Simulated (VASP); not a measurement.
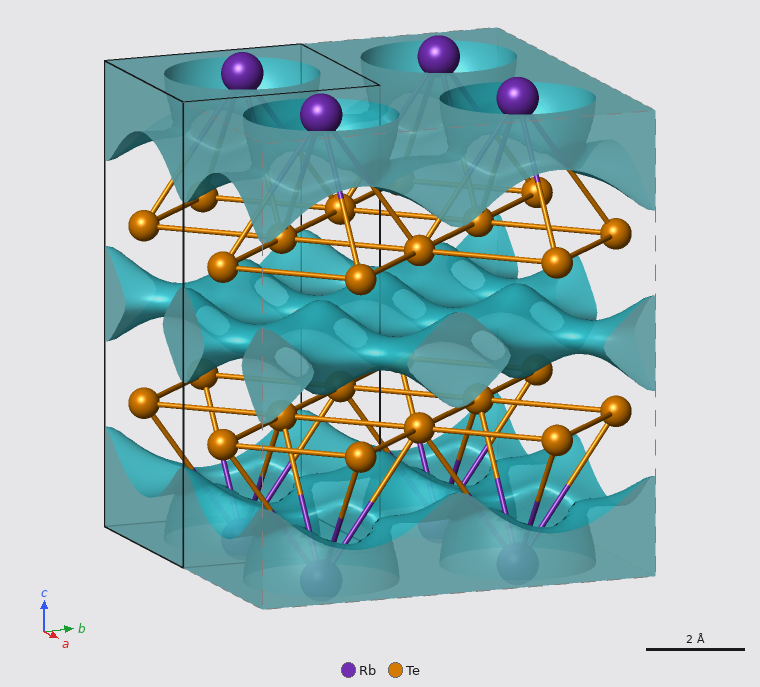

Crystal voids of RbTe₄ (P4/mmm, No. 123): the teal surface encloses the regions where the procrystal electron density, the sum of the densities of spherically averaged neutral Hartree-Fock atoms, is below 0.007 e/bohr³ (2×2×1 cells, view slightly off an axis). No self-consistent density enters. Pale faces close the region where the drawn box cuts it. From Rb on the atoms have core potentials, so only their outer electrons count. The usual level for crystal voids is 0.002 e/bohr³; this crystal has almost no region below it, so a higher level is used, which marks the interstitial space of lowest density.

Source of the atomic positions: coordinates from a relaxation with VASP Kohn-Sham DFT of a periodic cell, PBE with D3(BJ), VASP PAW PBE potentials, recommended in VASP; the starting structure was generated, so it need not be a known form of this composition.

```
Rb Te
1.0
     4.35266    0.00000    0.00000
     0.00000    4.35266    0.00000
     0.00000    0.00000    9.79576
Rb Te
1 4
Direct
  0.50000 0.50000 0.00000
  0.50000 0.00000 0.69052
  0.00000 0.50000 0.69052
  0.50000 0.00000 0.30948
  0.00000 0.50000 0.30948
```

> What share of the cell is void by this measure?

The voids take about 25 % of the cell (46 Å³ of 185.6 Å³) and are bounded by about 88 Å² of surface per cell.

> What shape does the empty space take in three dimensions?

Where they connect, they form a two-dimensional network in layers parallel to (001).

> How low does the density fall, and where?

To about 0.0018 e/bohr³ near 0.00, 0.00, 0.00 (fractional), 3.1 Å from the nearest nucleus.

> At what density do the voids first join through the crystal?

At about 0.0028 e/bohr³, as a two-dimensional network in layers parallel to (001).

The PBE+D3(BJ) cell relaxation behind this (5 atoms in its input) took 18 min (wall time) on one MPI rank of Intel Xeon Platinum 8488C (Sapphire Rapids). The command was `mpirun -np 1 vasp_std > vasp.out`. The host was shared, so the time is rough.

Follow-up:

The output of the VASP run above holds a warning:

```
Your highest band is occupied at some k-points! Unless you are
performing a calculation for an insulator or semiconductor, without
unoccupied bands, you have included TOO FEW BANDS!! Please increase
the parameter NBANDS in file INCAR to ensure that the highest band
is unoccupied at all k-points. It is always recommended to include
a few unoccupied bands to accelerate the convergence of
molecular-dynamics runs (even for insulators or semiconductors),
since the presence of unoccupied bands improves wavefunction
prediction and helps to suppress 'band-crossings'.
```

With 20 bands the highest one wasn't always empty. A run without an empty band can't tell whether further states should be occupied, and if they should, its results are off.

So the calculation was run again with this line in the INCAR, all else as before:

```
NBANDS = 28
```

The warning no longer appears.

|  | first run | second run |
| --- | --- | --- |
| relaxed volume per atom (Å³) | 37.12 | 37.13 |
| relaxed length of the first cell vector (Å) | 4.353 | 4.353 |
| relaxed length of the third cell vector (Å) | 9.796 | 9.797 |

Here the values hardly move, which could only be known by checking. The table's cell vectors are those of the input file, which needn't be the axes named or drawn above.

Both runs used VASP 6.6.1, the later one in a build with local bug fixes. The second took 43 min on one core of an Intel Xeon Platinum 8375C, on a shared host.
